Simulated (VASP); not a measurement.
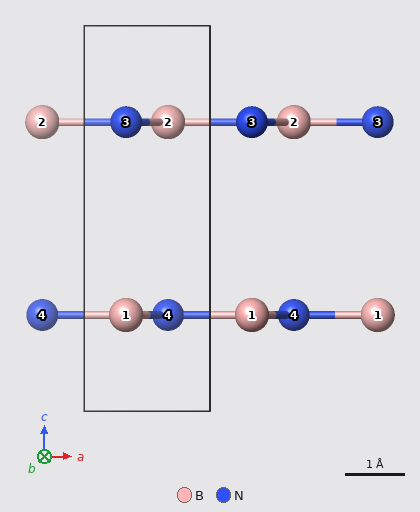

This is the input geometry for a relaxation of a crystal of BN (set up in P6_3/mmc). Style: ball-and-stick. Shown: the cell of the calculation, repeated 2 × 1 × 1 with one cell outlined, along the b axis.

The run lets cell and atoms move.

All numbers below come from VASP, Kohn-Sham DFT of a periodic cell, PBE with D3(BJ), VASP PAW PBE potentials, recommended.

Input file:
```
PREC = Accurate ; ENCUT = 250
EDIFF = 1E-7 ; ISMEAR = 0
SIGMA = 0.02 ; LREAL = False
LASPH = True ; NELM = 60
ALGO = Normal ; ISIF = 3
LWAVE = False ; LCHARG = False
GGA = PE ; IVDW = 12
IBRION = 2 ; NSW = 80
EDIFFG = -0.002
```

Command:
```bash
cat potpaw_PBE.64/B/POTCAR potpaw_PBE.64/N/POTCAR > POTCAR
mpirun -np 1 vasp_std > vasp.out
```

The structure:
```xyz
4
Lattice="2.4982 0.0000 0.0000 -1.2491 2.1635 0.0000 0.0000 0.0000 6.6357" Properties=species:S:1:pos:R:3 pbc="T T T"
B     0.0000    1.4424    1.6589
B     1.2491    0.7212    4.9768
N     0.0000    1.4424    4.9768
N     1.2491    0.7212    1.6589
```

**Where does the relaxation end?**

No atom moves by more than 0.005 Å relative to the cell. The drawn cell changes as follows: a = b 2.498 → 2.440 Å (−2.3 %), c 6.636 → 5.286 Å (−20.3 %); the volume changes by −24.0 %. Among the contacts that change: B1–N4 1.442 → 1.409 Å. The space group stays P6_3/mmc (No. 194). After 8 geometry steps the energy has fallen by 1.623 eV per cell of the calculation. All forces vanish by symmetry, so only the cell relaxes. Pressure: −48.40 GPa at the start and −0.01 GPa at the end. At step 1 the optimiser overshot: the energy rose above the start, and the next steps came back. The volume changes by over a tenth within one run on a fixed set of plane waves, so the end point should be relaxed again from the new cell. It ran on 1 thread of Intel(R) Xeon(R) Platinum 8488C (Sapphire Rapids) (shared host).

History of the run:

| step | E − E(0), meV/atom | pressure, GPa | volume, Å³/atom |
| --- | --- | --- | --- |
| 0 | 0.00 | -48.40 | 8.967 |
| 1 | 527.35 | 170.09 | 5.887 |
| 2 | -208.10 | -0.03 | 7.811 |
| 3 | -209.20 | 4.10 | 7.739 |
| 4 | -402.10 | -2.83 | 6.975 |
| 5 | -405.16 | -3.30 | 6.883 |
| 6 | -405.26 | -3.38 | 6.865 |
| 7 | -403.36 | 7.62 | 6.698 |
| 8 | -405.78 | -0.01 | 6.812 |

The end point in the same view:

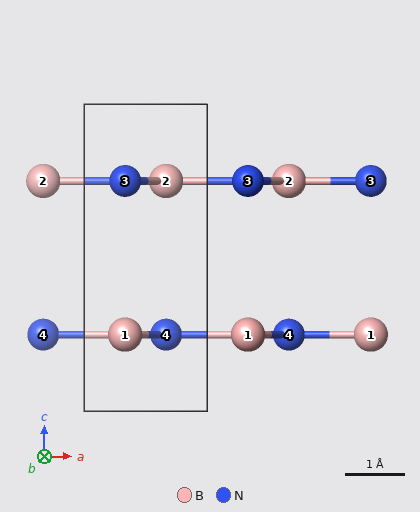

Run time: the PBE+D3(BJ) cell relaxation behind this (4 atoms in its input) took 60 s of wall time on one MPI rank of Intel Xeon Platinum 8488C (Sapphire Rapids). The machine was shared with other jobs, which can slow a run.

A closer look at the VASP input:

A setting needs another look in the VASP run above. ENCUT = 250 eV lies below the default cutoff (ENMAX) of the N potential. An incomplete basis shows most in the stress, where it acts as a false pressure (Pulay stress), and so also in a relaxed cell. The usual choice for stresses is about 1.3 times the largest ENMAX.

The run was repeated with this line in the INCAR, and nothing else changed:

```
ENCUT = 520
```

|  | first run | second run |
| --- | --- | --- |
| relaxed volume per atom (Å³) | 6.81 | 8.96 |
| relaxed length of the first cell vector (Å) | 2.440 | 2.507 |
| relaxed length of the third cell vector (Å) | 5.286 | 6.585 |
| gap on the k mesh (eV) | 4.13 | 4.27 |

With the change the relaxed volume per atom grows by 2.15 Å³ (32 %) and the gap rises by 0.14 eV. As far as this setting goes, the second run's values are the better ones. The other settings and the input cell are as before, and weren't tested. The table's cell vectors are those of the input file, which needn't be the axes named or drawn above.

Both runs used VASP 6.6.1, the later one in a build with local bug fixes that don't change this comparison. The second took 91 s on one core of an Intel Xeon 6975P-C, on a shared host.
